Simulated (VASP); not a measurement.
Geometry relaxation of WC (part 3 of 3)

The same run, continued: WC (P-6m2, 2 atoms in the cell); Kohn-Sham DFT of a periodic cell, PBE, VASP PAW PBE potentials, recommended, no spin polarisation (VASP 6.6.1); cutoff 250 eV, 18×18×14 k-mesh, Gaussian smearing of 0.1 eV. The structure derives from an entry of the Crystallography Open Database.

Geometry of the input (Å; fractional positions):
```
2.8836  -0.0000  0.0000
-1.4418  2.4972  0.0000
-0.0000  0.0000  2.8198
W  0.0000  0.0000  0.0000
C  0.6667  0.3333  0.5000
```

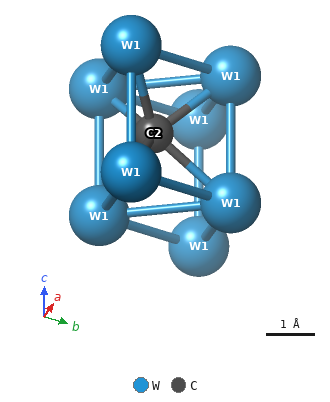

Figure 1. The geometry at step 6, counting from 0 (ball-and-stick view of the cell of the calculation, seen at an oblique angle; atoms are numbered from 1 in the order of the input).

## Trajectory as extended XYZ, continued
```
2
Lattice="2.8828 0.0000 0.0000 -1.4414 2.4965 0.0000 0.0000 -0.0000 2.8191" Properties=species:S:1:pos:R:3:forces:R:3 step=4 energy=-22.46071
W     0.0000    0.0000    0.0000    0.0000   0.0000   0.0000
C     1.4414    0.8322    1.4095    0.0000   0.0000   0.0000
2
Lattice="2.8820 0.0000 0.0000 -1.4410 2.4959 0.0000 0.0000 -0.0000 2.8184" Properties=species:S:1:pos:R:3:forces:R:3 step=5 energy=-22.46073
W     0.0000    0.0000    0.0000    0.0000   0.0000   0.0000
C     1.4410    0.8320    1.4092    0.0000   0.0000   0.0000
2
Lattice="2.8816 0.0000 0.0000 -1.4408 2.4956 0.0000 0.0000 -0.0000 2.8191" Properties=species:S:1:pos:R:3:forces:R:3 step=6 energy=-22.46073
W    -1.4408    2.4956    0.0000    0.0000   0.0000   0.0000
C     1.4408    0.8319    1.4096    0.0000   0.0000   0.0000
2
Lattice="2.8818 0.0000 0.0000 -1.4409 2.4957 0.0000 0.0000 -0.0000 2.8188" Properties=species:S:1:pos:R:3:forces:R:3 step=7 energy=-22.46073
W     0.0000    0.0000    0.0000    0.0000   0.0000   0.0000
C     1.4409    0.8319    1.4094    0.0000   0.0000   0.0000
```

## Results in brief

| quantity | value |
| --- | --- |
| outcome | converged |
| space group (tolerance 0.01 Å) | P-6m2 (187) |
| electrons treated | 18 |
| free energy | −22.4607 eV |
| gap on the k-point mesh | none (metallic) |
| pressure | −0.03 GPa |
| final volume | 20.27 Å³ |
| largest force (length of the vector) at the end | under 0.001 eV/Å |
| final cell | a = 2.882 Å, b = 2.882 Å, c = 2.819 Å, α = 90.00°, β = 90.00°, γ = 120.00° |
| wall time | 64 s |
| peak memory | 0.15 GiB |

Spin–orbit coupling is left out, which matters for W.

Hardware: one MPI rank of Intel Xeon Platinum 8488C (Sapphire Rapids). The host was shared with other jobs.

A closer look at the VASP input:

A setting needs another look in the VASP run above. ENCUT = 250 eV lies below the default cutoff (ENMAX) of the C potential. An incomplete basis shows most in the stress, where it acts as a false pressure (Pulay stress), and so also in a relaxed cell. The usual choice for stresses is about 1.3 times the largest ENMAX.

So the calculation was run again with this line in the INCAR, all else as before:

```
ENCUT = 520
```

|  | first run | second run |
| --- | --- | --- |
| relaxed volume per atom (Å³) | 10.14 | 10.55 |
| relaxed length of the first cell vector (Å) | 2.882 | 2.924 |
| relaxed length of the third cell vector (Å) | 2.819 | 2.850 |

With the change the relaxed volume per atom grows by 0.41 Å³ (4.0 %). As far as this setting goes, the second run's values are the better ones. The other settings and the input cell are as before, and weren't tested.

Both runs used VASP 6.6.1, the later one in a build with local bug fixes that don't change this comparison. The second took 173 s on one core of an Intel Xeon Platinum 8259CL, on a shared host.

Launch command:

```sh
cat potpaw_PBE.64/W_sv/POTCAR potpaw_PBE.64/C/POTCAR > POTCAR
mpirun -np 1 vasp_std > vasp.out
```
